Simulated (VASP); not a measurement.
# Geometry relaxation of AlN (part 3 of 3)

Continued. System: AlN (P6₃mc, 4 atoms in the cell). Method: Kohn-Sham DFT of a periodic cell, PBE, VASP PAW PBE potentials, recommended, no spin polarisation (VASP 6.6.1); cutoff 350 eV, 12×12×6 k-mesh, Gaussian smearing of 0.02 eV. The structure derives from an entry of the Crystallography Open Database.

Geometry of the input (Å; fractional positions):
```
3.0884  0.0000  0.0000
-1.5442  2.6747  0.0000
0.0000  0.0000  4.9385
Al 0.3333  0.6667  0.9988
Al 0.6667  0.3333  0.4988
N  0.3333  0.6667  0.3812
N  0.6667  0.3333  0.8812
```

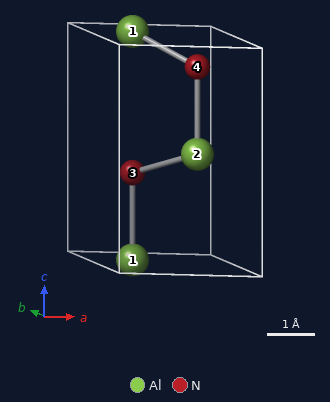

*The structure as given in the input (ball-and-stick view of the cell of the calculation, seen slightly off an axis; atoms are numbered from 1 in the order of the input).*

**Summary**

- outcome: converged
- space group (tolerance 0.01 Å): P6₃mc (186)
- electrons treated: 16
- free energy: −29.6983 eV
- Fermi energy: 6.575 eV
- gap on the k-point mesh: 4.41 eV
- pressure: 0.02 GPa
- final volume: 40.64 Å³
- largest force (length of the vector) at the end: 0.001 eV/Å
- final cell: a = 3.085 Å, b = 3.085 Å, c = 4.931 Å, α = 90.00°, β = 90.00°, γ = 120.00°
- wall time: 39 s
- peak memory: 0.14 GiB

Hardware used: one MPI rank of Intel Xeon Platinum 8488C (Sapphire Rapids). The host was shared with other jobs.

Refining the calculation:

There is a fault in the input of the VASP run above. ENCUT = 350 eV lies below the default cutoff (ENMAX) of the N potential. An incomplete basis shows most in the stress, where it acts as a false pressure (Pulay stress), and so also in a relaxed cell. The usual choice for stresses is about 1.3 times the largest ENMAX.

The run was repeated with this line in the INCAR, and nothing else changed:

```
ENCUT = 520
```

|  | first run | second run |
| --- | --- | --- |
| relaxed volume per atom (Å³) | 10.16 | 10.63 |
| relaxed length of the first cell vector (Å) | 3.085 | 3.129 |
| relaxed length of the third cell vector (Å) | 4.931 | 5.016 |
| gap on the k mesh (eV) | 4.41 | 4.05 |

With the change the relaxed volume per atom grows by 0.47 Å³ (4.6 %) and the gap falls by 0.36 eV. As far as this setting goes, the second run's values are the better ones. The other settings and the input cell are as before, and weren't tested.

Both runs used VASP 6.6.1, the later one in a build with local bug fixes that don't change this comparison. The second took 89 s on one core of an Intel Xeon 6975P-C, on a shared host.

The run was launched with:

```sh
cat potpaw_PBE.64/Al/POTCAR potpaw_PBE.64/N/POTCAR > POTCAR
mpirun -np 1 vasp_std > vasp.out
```
